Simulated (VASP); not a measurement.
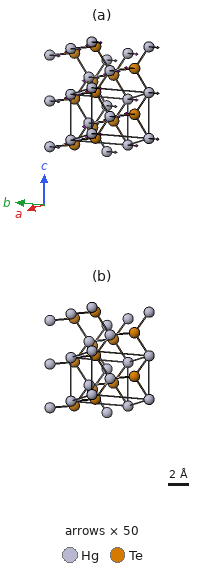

The structure of a crystal of HgTe (a generated structure, set up in Imm2) before (top) and after (bottom) a relaxation, at one scale. The purple arrows give the displacements (the part carried along by the change of the cell is left out), magnified 50 times.

The picture is a ball-and-stick view of the cell of the calculation, repeated 2 × 1 × 2 with one cell outlined, seen from a free direction.

The run lets the atoms and part of the cell move.

Level of theory: Kohn-Sham DFT of a periodic cell, LDA, VASP PAW LDA potentials, recommended in VASP 6.6.1.

Input file:
```
SYSTEM = HgTe
PREC     = Accurate       ! precision mode
ENCUT    = 220            ! plane-wave cutoff, eV
EDIFF    = 1E-6           ! SCF threshold, eV
ISMEAR   = 0              ! smearing method
SIGMA    = 0.02           ! smearing width, eV
LREAL    = .FALSE.        ! projectors in reciprocal space
LASPH    = .TRUE.         ! aspherical terms in the spheres
NELM     = 80             ! most SCF steps
ALGO     = Normal         ! electronic algorithm
ISIF     = 3              ! what is computed and relaxed
LWAVE    = .FALSE.        ! write WAVECAR
LCHARG   = .FALSE.        ! write CHGCAR
GGA      = CA             ! functional
IBRION   = 2              ! ionic algorithm
NSW      = 60             ! ionic steps
EDIFFG   = -0.005         ! ionic threshold
LATTICE_CONSTRAINTS= .FALSE. .FALSE. .TRUE.
```

Run as
```bash
cat potpaw_LDA.64/Hg/POTCAR potpaw_LDA.64/Te/POTCAR > POTCAR
mpirun -np 1 vasp_std > vasp.out
```

> Summarise the run.

The energy falls by 88.7 meV per cell of the calculation in 8 geometry steps. The largest force component goes from 0.1 to 0.0028 eV/Å. Pressure: −4.09 GPa at the start and −1.30 GPa at the end. The largest moves relative to the cell, 0.025 Å, are those of Hg and Te atoms. By element the largest moves are Te 0.025 Å, Hg 0.025 Å. Cell: a unchanged at 4.612 Å, b unchanged at 6.522 Å, c 4.702 → 4.480 Å (−4.7 %). Volume −4.7 %. Some distances before and after: Hg–Te 2.861 → 2.800 Å, Hg–Te 2.824 → 2.796 Å. Among the angles between lasting bonds that change: Te–Hg–Te 110.5° → 106.3°, Hg–Te–Hg 110.5° → 106.3°. The space group stays Imm2 (No. 44). It ran on 1 thread of Intel(R) Xeon(R) 6975P-C (Granite Rapids), on a shared host.

Cost: the LDA cell relaxation behind this (4 atoms in its input) took 14 s (wall time) on one MPI rank of Intel Xeon 6975P-C (Granite Rapids). The machine was shared, so the time is rough.

Checking the settings:

There is a fault in the input of the VASP run above. ENCUT = 220 eV lies below the default cutoff (ENMAX) of the Hg potential. An incomplete basis shows most in the stress, where it acts as a false pressure (Pulay stress), and so also in a relaxed cell. The usual choice for stresses is about 1.3 times the largest ENMAX.

The run was repeated with this line in the INCAR, all else as before:

```
ENCUT = 310
```

|  | first run | second run |
| --- | --- | --- |
| relaxed volume per atom (Å³) | 33.69 | 33.98 |
| relaxed length of the third cell vector (Å) | 4.480 | 4.519 |

With the change the relaxed volume per atom grows by 0.29 Å³ (0.9 %). As far as this setting goes, the second run's values are the better ones. But the second run ends far from its input cell, whose plane waves it kept, so it should be relaxed again from there. The other settings and the input cell are as before, and weren't tested. Both runs hold part of the cell fixed (LATTICE_CONSTRAINTS).

Both runs used VASP 6.6.1, the later one in a build with local bug fixes that don't change this comparison. The second took 33 s on one core of an Intel Xeon Platinum 8375C, on a shared host.
